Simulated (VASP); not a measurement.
System: CdI2-type HfS$_{2}$, space group P-3m1 (No. 164), 3 atoms in the cell; a = 3.640 Å, c = 6.056 Å (hexagonal axes). Starting point: PBE, VASP PAW PBE potentials, release 64 (Hf_sv_GW, S_GW), no spin polarisation, no spin-orbit coupling, 6×6×4 k mesh, 420 eV cutoff, Gaussian smearing of 0.01 eV (VASP). Many-body step: G0W0 with GW iterations 1, cutoff of the response function 200 eV, frequency points 60 and empty bands 210.

In PBE the smallest gap over these k points is 1.21 eV, with direct gaps of 2.05 eV at Γ, 2.08 eV at L and 2.11 eV at A.

### What does G0W0 give?

Over the k points that were corrected, the smallest gap goes from 1.21 eV in PBE (Γ to L) to 2.36 eV in G0W0 (Γ to L), a change of +1.15 eV (+94 %). Counted from the valence top, the lowest empty level moves by +1.33 eV at Γ, +1.15 eV at L and +1.32 eV at A; over the 24 points that were corrected the shifts run from +1.12 to +1.33 eV: a spread of 0.21 eV on a mean of 1.22 eV, so one scissor shift describes this level only roughly. The top filled level also moves against the valence top, by −0.14 eV at K. The quasiparticle weight (renormalisation factor) lies between 0.74 and 0.77 for the top filled and first empty levels.

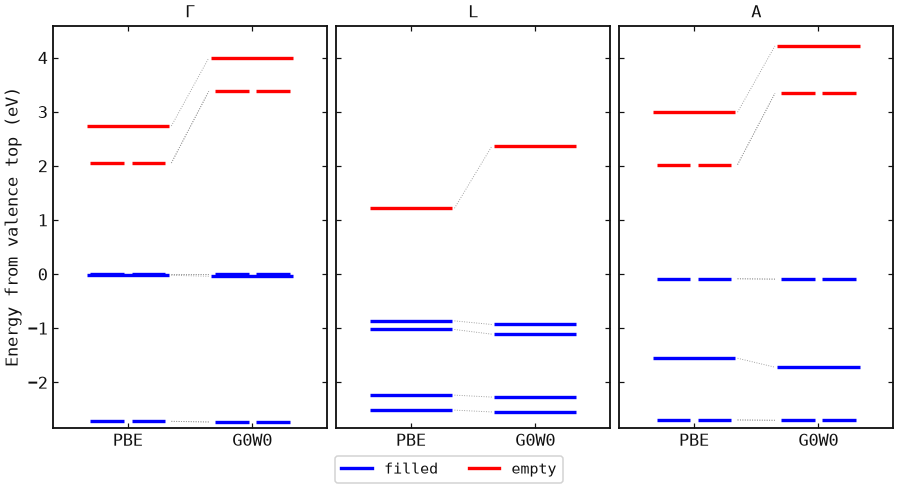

Levels at Γ, L and A in PBE and in G0W0, each set counted from its own valence top. Degenerate partners of corrected states are drawn at the same energy.

| k point | PBE direct gap (eV) | G0W0 direct gap (eV) |
| --- | --- | --- |
| Γ | 2.05 | 3.38 |
| L | 2.08 | 3.29 |
| A | 2.11 | 3.43 |

Bands, screening cutoff and mesh are small and nothing is extrapolated, so the quasiparticle values aren't converged. Spin-orbit coupling is left out, which matters for Hf. The cell was derived from a database entry in an earlier step, so it needn't be the measured one.

The VASP run behind this (3 atoms in its input) took 63 min of wall time on one MPI rank of Intel Xeon Platinum 8488C (Sapphire Rapids). The command was `mpirun -np 1 vasp_std > vasp.out`. The host was shared with other jobs.

A second look at the settings:

There is a warning in the output of the VASP run above:

```
Automatic setting of frequency mesh for GW failed. Frequency mesh
properly not suitable for determining QP energies. Consider
increasing number of kpoints.
```

The frequency grid, with NOMEGA = 60 and OMEGAMAX left to VASP, is too coarse for a Kohn–Sham gap of 1.22 eV. By default VASP stretches the grid to reach the deepest valence level, and Hf_sv_GW holds deep semicore states, so few points are left for the transitions near the gap. The warning speaks of k-points, but it appears when OMEGAMAX/NOMEGA is more than about half the Kohn–Sham gap, and a denser frequency grid ends it on the same k mesh.

The run was repeated with these lines in the INCAR, and nothing else changed:

```
NOMEGA = 96
OMEGAMAX = 30
```

The warning no longer appears. A third run, with NOMEGA = 192, tests whether that is enough.

|  | first run | second run | third run |
| --- | --- | --- | --- |
| quasiparticle gap (eV) | 2.36 | 2.24 | 2.21 |
| least direct quasiparticle gap (eV) | 3.17 | 3.03 | 3.00 |

The coarse grid made the gap 0.12 eV wider than the second run's. Refining further moves it by only 0.03 eV, so about 2.21 eV is the value to keep from these settings. The k mesh, the bands and the response cutoff are unchanged, so this says nothing about their convergence.

All runs used VASP 6.6.1, the later ones in a build with local bug fixes that don't change this comparison. The second took 86 min on one core of an Intel Xeon Platinum 8375C, on a shared host.
